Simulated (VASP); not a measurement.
Geometry relaxation, with input and output: Ga$_{2}$AsN (part 1 of 4)

System: Ga$_{2}$AsN (R3m, 4 atoms in the cell).
Method: Kohn-Sham DFT of a periodic cell, PBEsol, VASP PAW PBE potentials, recommended, no spin polarisation (VASP 6.6.1).

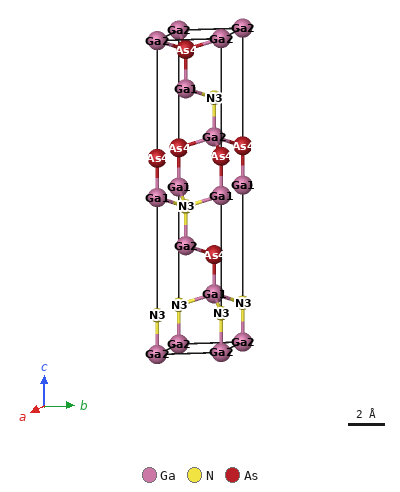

Figure 1. The starting structure (ball-and-stick view of the cell 3 times as large as that of the calculation, set on its symmetry axes, seen slightly off an axis; atoms are numbered from 1 in the order of the input).

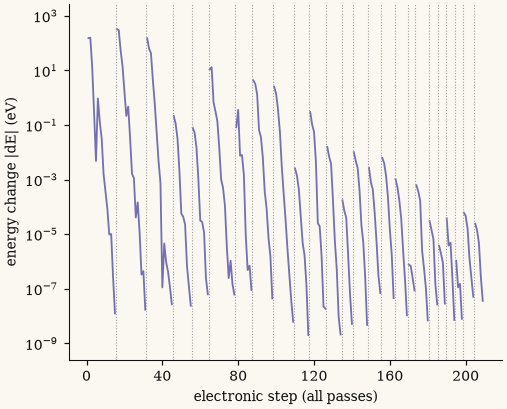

Figure 2. Convergence of the self-consistent field: energy change |dE| against the electronic step. Each stretch between dotted lines is the SCF of one geometry step of a relaxation. The 25 ionic steps take 4 to 16 electronic steps each. The density is held fixed in the first few steps, and dE rises again when its update begins.

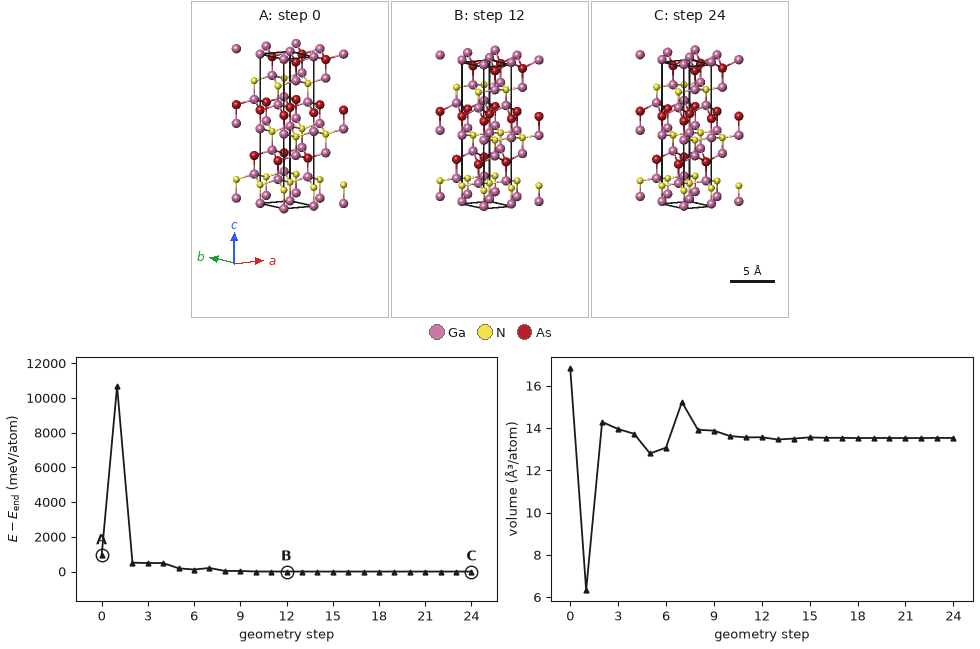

Figure 3. Frames of the relaxation (ball-and-stick view of the cell 3 times as large as that of the calculation, set on its symmetry axes, repeated 2 × 2 × 1, seen at an oblique angle) above the curves, on which the letters mark them (steps are counted from 0).

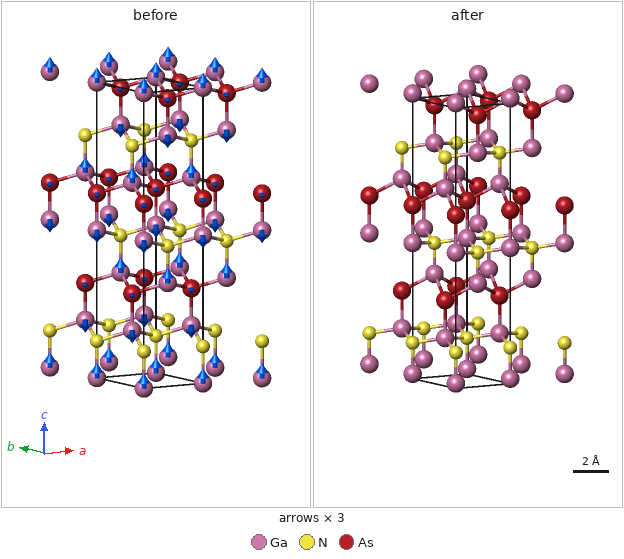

Figure 4. Before (left) and after (right) the relaxation, at one scale (ball-and-stick view of the cell 3 times as large as that of the calculation, set on its symmetry axes, repeated 2 × 2 × 1, seen at an oblique angle). The blue arrows give the displacements (without the part carried along by the change of the cell), magnified 3 times. After 24 geometry steps the energy has fallen by 934 meV per atom. Largest force component: 2.4 eV/Å at the start, 0.0026 eV/Å at the end. Ga2 moves most relative to the cell: 0.30 Å. By element the largest moves are Ga 0.30 Å, As 0.10 Å, N 0.06 Å. The drawn cell changes as follows: a = b 3.626 → 3.336 Å (−8.0 %), c 17.766 → 16.850 Å (−5.2 %); the volume changes by −19.7 %. Distances before and after: Ga2–N3 2.221 → 1.862 Å, Ga1–N3 2.221 → 1.964 Å, Ga1–As4 2.221 → 2.264 Å. Among the angles that change: Ga2–As4–Ga2 109.5° → 97.4°, As4–Ga2–As4 109.5° → 97.4°, N3–Ga2–As4 109.5° → 119.9°. The space group stays R3m (No. 160). (Atoms are counted from 1 in the order of the input.)

The input and output of the run follow.

**INCAR**
```
SYSTEM = Ga2AsN
PREC = Accurate
ENCUT = 200
EDIFF = 1E-7
ISMEAR = 0
SIGMA = 0.02
LREAL = .False.
LASPH = .True.
NELM = 60
ALGO = Normal
ISIF = 3
LWAVE = .False.
LCHARG = .False.
GGA = PS
IBRION = 2
NSW = 60
EDIFFG = -0.005
```

**KPOINTS**
```
Automatic mesh
0
Gamma
  8 8 8
  0 0 0
```

**POSCAR**
```
Ga2AsN
1.0
    0.0000000000     -2.5642958300     -2.5642958300
   -2.5642958300      0.0000000000     -2.5642958300
    2.5642958300      2.5642958300     -5.1285916600
Ga N As
2 1 1
Direct
    0.5000000000      0.5000000000      0.5000000000
    0.0000000000      0.0000000000      0.0000000000
    0.8750000000      0.8750000000      0.3750000000
    0.3750000000      0.3750000000      0.8750000000
```

Launch command:
```bash
cat potpaw_PBE.64/Ga_d/POTCAR potpaw_PBE.64/N/POTCAR potpaw_PBE.64/As/POTCAR > POTCAR
mpirun -np 1 vasp_std > vasp.out
```

**OSZICAR**
```
N       E                     dE             d eps       ncg     rms          rms(c)
DAV:   1     0.152602106571E+03    0.15260E+03   -0.11622E+04  2986   0.134E+03
DAV:   2    -0.669026839227E+01   -0.15929E+03   -0.15581E+03  3166   0.294E+02
DAV:   3    -0.199896963060E+02   -0.13299E+02   -0.13168E+02  3502   0.811E+01
DAV:   4    -0.202600011328E+02   -0.27030E+00   -0.26991E+00  3684   0.117E+01
DAV:   5    -0.202648532926E+02   -0.48522E-02   -0.48511E-02  3510   0.119E+00    0.767E+00
DAV:   6    -0.193193165107E+02    0.94554E+00   -0.28311E+00  4282   0.282E+01    0.459E+00
DAV:   7    -0.191886721733E+02    0.13064E+00   -0.46543E-01  3422   0.540E+00    0.227E+00
DAV:   8    -0.191563386778E+02    0.32333E-01   -0.13817E-01  3232   0.267E+00    0.540E-01
DAV:   9    -0.191547142908E+02    0.16244E-02   -0.15379E-02  3578   0.142E+00    0.317E-01
DAV:  10    -0.191550829407E+02   -0.36865E-03   -0.53346E-03  3374   0.770E-01    0.507E-02
DAV:  11    -0.191549977399E+02    0.85201E-04   -0.74064E-04  3434   0.421E-01    0.418E-02
DAV:  12    -0.191550076076E+02   -0.98677E-05   -0.10743E-04  3568   0.675E-02    0.205E-02
DAV:  13    -0.191550177701E+02   -0.10163E-04   -0.17820E-05  3340   0.585E-02    0.564E-03
DAV:  14    -0.191550174914E+02    0.27871E-06   -0.24689E-06  3982   0.231E-02    0.168E-03
DAV:  15    -0.191550175041E+02   -0.12676E-07   -0.66324E-07  3502   0.641E-03
   1 F= -.19155018E+02 E0= -.19154995E+02  d E =-.191550E+02
       N       E                     dE             d eps       ncg     rms          rms(c)
DAV:   1    -0.352000868732E+03   -0.33285E+03   -0.26475E+03  3460   0.607E+02    0.165E+02
DAV:   2    -0.506930278343E+02    0.30131E+03   -0.21534E+03  3054   0.133E+03    0.476E+01
DAV:   3     0.316571745289E+01    0.53859E+02   -0.41942E+02  3696   0.247E+02    0.300E+01
DAV:   4     0.174891507125E+02    0.14323E+02   -0.86866E+01  4618   0.221E+02    0.159E+01
DAV:   5     0.191872779118E+02    0.16981E+01   -0.30766E+01  3456   0.276E+02    0.973E+00
DAV:   6     0.194037511238E+02    0.21647E+00   -0.83521E+00  3524   0.481E+01    0.340E+00
DAV:   7     0.198785266429E+02    0.47478E+00   -0.29463E+00  4220   0.599E+01    0.244E+00
DAV:   8     0.198462032516E+02   -0.32323E-01   -0.69626E-01  4010   0.164E+01    0.189E+00
DAV:   9     0.198445841724E+02   -0.16191E-02   -0.54323E-02  3208   0.264E+00    0.780E-01
DAV:  10     0.198457295929E+02    0.11454E-02   -0.75275E-03  4388   0.119E+00    0.692E-01
DAV:  11     0.198456883749E+02   -0.41218E-04   -0.20321E-03  3790   0.205E+00    0.679E-02
DAV:  12     0.198458359179E+02    0.14754E-03   -0.62855E-04  3970   0.119E+00    0.912E-02
DAV:  13     0.198458241379E+02   -0.11780E-04   -0.14773E-04  3112   0.107E-01    0.372E-02
DAV:  14     0.198458244696E+02    0.33166E-06   -0.62862E-06  5010   0.803E-02    0.122E-02
DAV:  15     0.198458240229E+02   -0.44671E-06   -0.19236E-06  4326   0.478E-02    0.135E-02
DAV:  16     0.198458240401E+02    0.17260E-07   -0.21248E-07  2482   0.190E-02
   2 F= 0.19845824E+02 E0= 0.19845867E+02  d E =0.390008E+02
       N       E                     dE             d eps       ncg     rms          rms(c)
DAV:   1    -0.131054766396E+03   -0.15090E+03   -0.57783E+03  2944   0.198E+03    0.624E+01
DAV:   2    -0.685724983210E+02    0.62482E+02   -0.56455E+02  3310   0.193E+02    0.353E+01
DAV:   3    -0.259403493136E+02    0.42632E+02   -0.64999E+01  3880   0.820E+01    0.974E+00
DAV:   4    -0.215152295881E+02    0.44251E+01   -0.92475E+00  4146   0.331E+01    0.354E+00
DAV:   5    -0.209068192707E+02    0.60841E+00   -0.22215E+00  3658   0.167E+01    0.149E+00
DAV:   6    -0.208542165912E+02    0.52603E-01   -0.17594E-01  3524   0.377E+00    0.449E-01
DAV:   7    -0.208494749484E+02    0.47416E-02   -0.20721E-02  3342   0.127E+00    0.208E-01
DAV:   8    -0.208487128567E+02    0.76209E-03   -0.30937E-03  4390   0.617E-01    0.555E-02
DAV:   9    -0.208487127429E+02    0.11385E-06   -0.49909E-04  3242   0.233E-01    0.334E-02
DAV:  10    -0.208487173479E+02   -0.46050E-05   -0.62258E-05  3718   0.927E-02    0.976E-03
DAV:  11    -0.208487183047E+02   -0.95675E-06   -0.17092E-05  4188   0.584E-02    0.680E-03
DAV:  12    -0.208487187295E+02   -0.42481E-06   -0.28113E-06  3256   0.138E-02    0.408E-03
DAV:  13    -0.208487186122E+02    0.11731E-06   -0.52928E-07  3462   0.962E-03    0.174E-03
DAV:  14    -0.208487186395E+02   -0.27372E-07   -0.93431E-08  1852   0.427E-03
   3 F= -.20848719E+02 E0= -.20848705E+02  d E =-.169370E+01
       N       E                     dE             d eps       ncg     rms          rms(c)
DAV:   1    -0.210652744635E+02   -0.21656E+00   -0.23899E+00  3448   0.298E+01    0.237E+00
DAV:   2    -0.209517733822E+02    0.11350E+00   -0.32813E-01  3532   0.131E+01    0.109E+00
DAV:   3    -0.209199387565E+02    0.31835E-01   -0.56473E-02  3708   0.515E+00    0.261E-01
DAV:   4    -0.209178025924E+02    0.21362E-02   -0.22235E-02  3280   0.160E+00    0.148E-01
DAV:   5    -0.209178599221E+02   -0.57330E-04   -0.14304E-03  3994   0.428E-01    0.687E-02
DAV:   6    -0.209178158679E+02    0.44054E-04   -0.11853E-04  3504   0.118E-01    0.484E-02
DAV:   7    -0.209177931739E+02    0.22694E-04   -0.22292E-05  4188   0.101E-01    0.141E-02
DAV:   8    -0.209177924998E+02    0.67407E-06   -0.88212E-06  3790   0.495E-02    0.328E-03
DAV:   9    -0.209177926250E+02   -0.12522E-06   -0.12584E-06  3144   0.931E-03    0.817E-04
DAV:  10    -0.209177926492E+02   -0.24198E-07   -0.56433E-08  1826   0.759E-03
   4 F= -.20917793E+02 E0= -.20917790E+02  d E =-.176278E+01
       N       E                     dE             d eps       ncg     rms          rms(c)
DAV:   1    -0.209978390094E+02   -0.80046E-01   -0.11123E+00  3460   0.209E+01    0.162E+00
DAV:   2    -0.209450458218E+02    0.52793E-01   -0.15240E-01  3540   0.905E+00    0.746E-01
DAV:   3    -0.209301369339E+02    0.14909E-01   -0.25759E-02  3680   0.360E+00    0.175E-01
DAV:   4    -0.209291136738E+02    0.10233E-02   -0.10018E-02  3292   0.109E+00    0.109E-01
DAV:   5    -0.209291450713E+02   -0.31397E-04   -0.65996E-04  4050   0.292E-01    0.532E-02
DAV:   6    -0.209291168483E+02    0.28223E-04   -0.55093E-05  3490   0.919E-02    0.354E-02
DAV:   7    -0.209291051834E+02    0.11665E-04   -0.10774E-05  4038   0.764E-02    0.121E-02
DAV:   8    -0.209291049400E+02    0.24344E-06   -0.47626E-06  3816   0.367E-02    0.249E-03
DAV:   9    -0.209291050032E+02   -0.63250E-07   -0.62524E-07  3080   0.608E-03
   5 F= -.20929105E+02 E0= -.20929104E+02  d E =-.177409E+01
       N       E                     dE             d eps       ncg     rms          rms(c)
DAV:   1    -0.100570018822E+02    0.10872E+02   -0.23148E+03  2962   0.728E+02    0.893E+00
DAV:   2    -0.232783596566E+02   -0.13221E+02   -0.14334E+02  3388   0.979E+01    0.605E+00
DAV:   3    -0.225955834411E+02    0.68278E+00   -0.34138E+00  3490   0.369E+01    0.461E+00
DAV:   4    -0.222745650199E+02    0.32102E+00   -0.80350E-01  5060   0.190E+01    0.266E+00
DAV:   5    -0.221337865718E+02    0.14078E+00   -0.37883E-01  3674   0.193E+01    0.462E-01
DAV:   6    -0.221493710390E+02   -0.15584E-01   -0.19653E-01  3916   0.472E+00    0.462E-01
DAV:   7    -0.221483381502E+02    0.10329E-02   -0.17029E-02  3342   0.218E+00    0.312E-01
DAV:   8    -0.221478325521E+02    0.50560E-03   -0.27326E-03  3714   0.736E-01    0.513E-02
DAV:   9    -0.221477182263E+02    0.11433E-03   -0.87707E-04  4120   0.798E-01    0.248E-02
DAV:  10    -0.221477218831E+02   -0.36569E-05   -0.24629E-04  3988   0.257E-01    0.280E-02
DAV:  11    -0.221477221331E+02   -0.24998E-06   -0.44038E-05  3184   0.114E-01    0.105E-02
DAV:  12    -0.221477210604E+02    0.10727E-05   -0.73403E-06  3686   0.569E-02    0.178E-03
DAV:  13    -0.221477212080E+02   -0.14760E-06   -0.15384E-06  3302   0.254E-02    0.167E-03
DAV:  14    -0.221477211464E+02    0.61673E-07   -0.26078E-07  2282   0.123E-02
   6 F= -.22147721E+02 E0= -.22147643E+02  d E =-.121862E+01
       N       E                     dE             d eps       ncg     rms          rms(c)
DAV:   1    -0.220641390859E+02    0.83582E-01   -0.85949E+01  3240   0.940E+01    0.246E+00
DAV:   2    -0.224236566491E+02   -0.35952E+00   -0.52990E+00  3388   0.286E+01    0.101E+00
DAV:   3    -0.224311923997E+02   -0.75358E-02   -0.40254E-01  3898   0.557E+00    0.636E-01
DAV:   4    -0.224231651420E+02    0.80273E-02   -0.84792E-03  3914   0.154E+00    0.274E-01
DAV:   5    -0.224216559683E+02    0.15092E-02   -0.22022E-03  4672   0.675E-01    0.815E-02
DAV:   6    -0.224216470450E+02    0.89233E-05   -0.45508E-04  4080   0.240E-01    0.476E-02
DAV:   7    -0.224216465529E+02    0.49204E-06   -0.55563E-05  3898   0.115E-01    0.262E-02
DAV:   8    -0.224216472611E+02   -0.70816E-06   -0.11975E-05  3284   0.421E-02    0.120E-02
DAV:   9    -0.224216471700E+02    0.91068E-07   -0.88584E-07  3746   0.423E-02
   7 F= -.22421647E+02 E0= -.22421531E+02  d E =-.149254E+01
       N       E                     dE             d eps       ncg     rms          rms(c)
DAV:   1    -0.267467573535E+02   -0.43251E+01   -0.23389E+02  3604   0.271E+02    0.145E+01
DAV:   2    -0.235199784132E+02    0.32268E+01   -0.25088E+01  3360   0.629E+01    0.692E+00
DAV:   3    -0.221746221053E+02    0.13454E+01   -0.29642E+00  4192   0.245E+01    0.165E+00
DAV:   4    -0.221092968502E+02    0.65325E-01   -0.61350E-01  3334   0.598E+00    0.104E+00
DAV:   5    -0.220729402919E+02    0.36357E-01   -0.47043E-02  3926   0.166E+00    0.492E-01
DAV:   6    -0.220664900711E+02    0.64502E-02   -0.97680E-03  3672   0.144E+00    0.269E-01
DAV:   7    -0.220661224302E+02    0.36764E-03   -0.13354E-03  4062   0.323E-01    0.973E-02
DAV:   8    -0.220660356121E+02    0.86818E-04   -0.63890E-04  4108   0.320E-01    0.487E-02
DAV:   9    -0.220660282724E+02    0.73397E-05   -0.12406E-04  3620   0.955E-02    0.268E-02
DAV:  10    -0.220660298170E+02   -0.15446E-05   -0.17687E-05  3222   0.283E-02    0.161E-02
DAV:  11    -0.220660297725E+02    0.44543E-07   -0.76699E-07  3690   0.146E-02
   8 F= -.22066030E+02 E0= -.22065982E+02  d E =0.355617E+00
       N       E                     dE             d eps       ncg     rms          rms(c)
DAV:   1    -0.245892621046E+02   -0.25232E+01   -0.53010E+01  3592   0.975E+01    0.967E+00
DAV:   2    -0.231744647209E+02    0.14148E+01   -0.82267E+00  3724   0.573E+01    0.406E+00
DAV:   3    -0.228074767458E+02    0.36699E+00   -0.10936E+00  4350   0.173E+01    0.141E+00
DAV:   4    -0.227497453645E+02    0.57731E-01   -0.16066E-01  3556   0.459E+00    0.299E-01
DAV:   5    -0.227467923681E+02    0.29530E-02   -0.22106E-02  3436   0.178E+00    0.917E-02
DAV:   6    -0.227464817579E+02    0.31061E-03   -0.13817E-03  3924   0.706E-01    0.370E-02
DAV:   7    -0.227464482772E+02    0.33481E-04   -0.32715E-04  3706   0.291E-01    0.141E-02
DAV:   8    -0.227464511611E+02   -0.28839E-05   -0.58540E-05  3832   0.750E-02    0.562E-03
DAV:   9    -0.227464514838E+02   -0.32273E-06   -0.74892E-06  4078   0.523E-02    0.242E-03
DAV:  10    -0.227464514470E+02    0.36775E-07   -0.13982E-06  3184   0.165E-02    0.105E-03
DAV:  11    -0.227464514533E+02   -0.62410E-08   -0.28791E-07  2680   0.537E-03
   9 F= -.22746451E+02 E0= -.22746370E+02  d E =-.324804E+00
       N       E                     dE             d eps       ncg     rms          rms(c)
DAV:   1    -0.227490128494E+02   -0.25614E-02   -0.60483E-02  3638   0.383E+00    0.298E-01
DAV:   2    -0.227476181284E+02    0.13947E-02   -0.84333E-03  3526   0.168E+00    0.135E-01
DAV:   3    -0.227471761341E+02    0.44199E-03   -0.11584E-03  5064   0.560E-01    0.350E-02
DAV:   4    -0.227471306916E+02    0.45443E-04   -0.16189E-04  3268   0.112E-01    0.157E-02
DAV:   5    -0.227471257992E+02    0.48924E-05   -0.11867E-05  3596   0.297E-02    0.933E-03
DAV:   6    -0.227471241139E+02    0.16853E-05   -0.11031E-06  3826   0.166E-02    0.333E-03
DAV:   7    -0.227471239748E+02    0.13909E-06   -0.61353E-07  3118   0.926E-03    0.358E-04
DAV:   8    -0.227471239728E+02    0.20345E-08   -0.55894E-08  1628   0.322E-03
  10 F= -.22747124E+02 E0= -.22747042E+02  d E =-.325477E+00
       N       E                     dE             d eps       ncg     rms          rms(c)
DAV:   1    -0.230461441007E+02   -0.29902E+00   -0.14489E+01  2964   0.347E+01    0.293E+00
DAV:   2    -0.229421905892E+02    0.10395E+00   -0.10266E+00  3620   0.150E+01    0.152E+00
DAV:   3    -0.228849079600E+02    0.57283E-01   -0.11812E-01  4684   0.455E+00    0.499E-01
DAV:   4    -0.228804210079E+02    0.44870E-02   -0.26105E-02  3512   0.163E+00    0.930E-02
DAV:   5    -0.228803952153E+02    0.25793E-04   -0.26808E-03  3076   0.503E-01    0.430E-02
DAV:   6    -0.228803758438E+02    0.19372E-04   -0.17877E-04  4136   0.170E-01    0.104E-02
DAV:   7    -0.228803774058E+02   -0.15620E-05   -0.27914E-05  3148   0.621E-02    0.879E-03
DAV:   8    -0.228803774290E+02   -0.23112E-07   -0.19717E-06  3954   0.172E-02    0.328E-03
DAV:   9    -0.228803774477E+02   -0.18700E-07   -0.26689E-07  2778   0.960E-03
  11 F= -.22880377E+02 E0= -.22880309E+02  d E =-.133253E+00
       N       E                     dE             d eps       ncg     rms          rms(c)
DAV:   1    -0.228961926845E+02   -0.15815E-01   -0.92628E-01  2998   0.914E+00    0.737E-01
DAV:   2    -0.228893642078E+02    0.68285E-02   -0.65808E-02  3610   0.390E+00    0.383E-01
DAV:   3    -0.228855886673E+02    0.37755E-02   -0.81468E-03  4708   0.116E+00    0.107E-01
DAV:   4    -0.228854188898E+02    0.16978E-03   -0.16877E-03  3436   0.373E-01    0.261E-02
```

(Continued in part 2 of 4.)

The PBEsol cell relaxation behind this (4 atoms in its input) took 3.5 min (wall time) on one MPI rank of Intel Xeon 6975P-C (Granite Rapids). The host was shared with other jobs, which can slow a run.

A closer look at the VASP input:

A setting needs another look in the VASP run above. ENCUT = 200 eV lies below the default cutoff (ENMAX) of the N potential. An incomplete basis shows most in the stress, where it acts as a false pressure (Pulay stress), and so also in a relaxed cell. The usual choice for stresses is about 1.3 times the largest ENMAX.

So the calculation was run again with this line in the INCAR, all else as before:

```
ENCUT = 520
```

|  | first run | second run |
| --- | --- | --- |
| relaxed volume per atom (Å³) | 13.53 | 16.67 |
| relaxed length of the first cell vector (Å) | 3.336 | 3.576 |
| relaxed length of the third cell vector (Å) | 5.938 | 6.366 |

With the change the relaxed volume per atom grows by 3.14 Å³ (23 %). As far as this setting goes, the second run's values are the better ones. The other settings and the input cell are as before, and weren't tested. The table's cell vectors are those of the input file, which needn't be the axes named or drawn above.

Both runs used VASP 6.6.1, the later one in a build with local bug fixes that don't change this comparison. The second took 7.9 min on one core of an Intel Xeon 6975P-C, on a shared host.
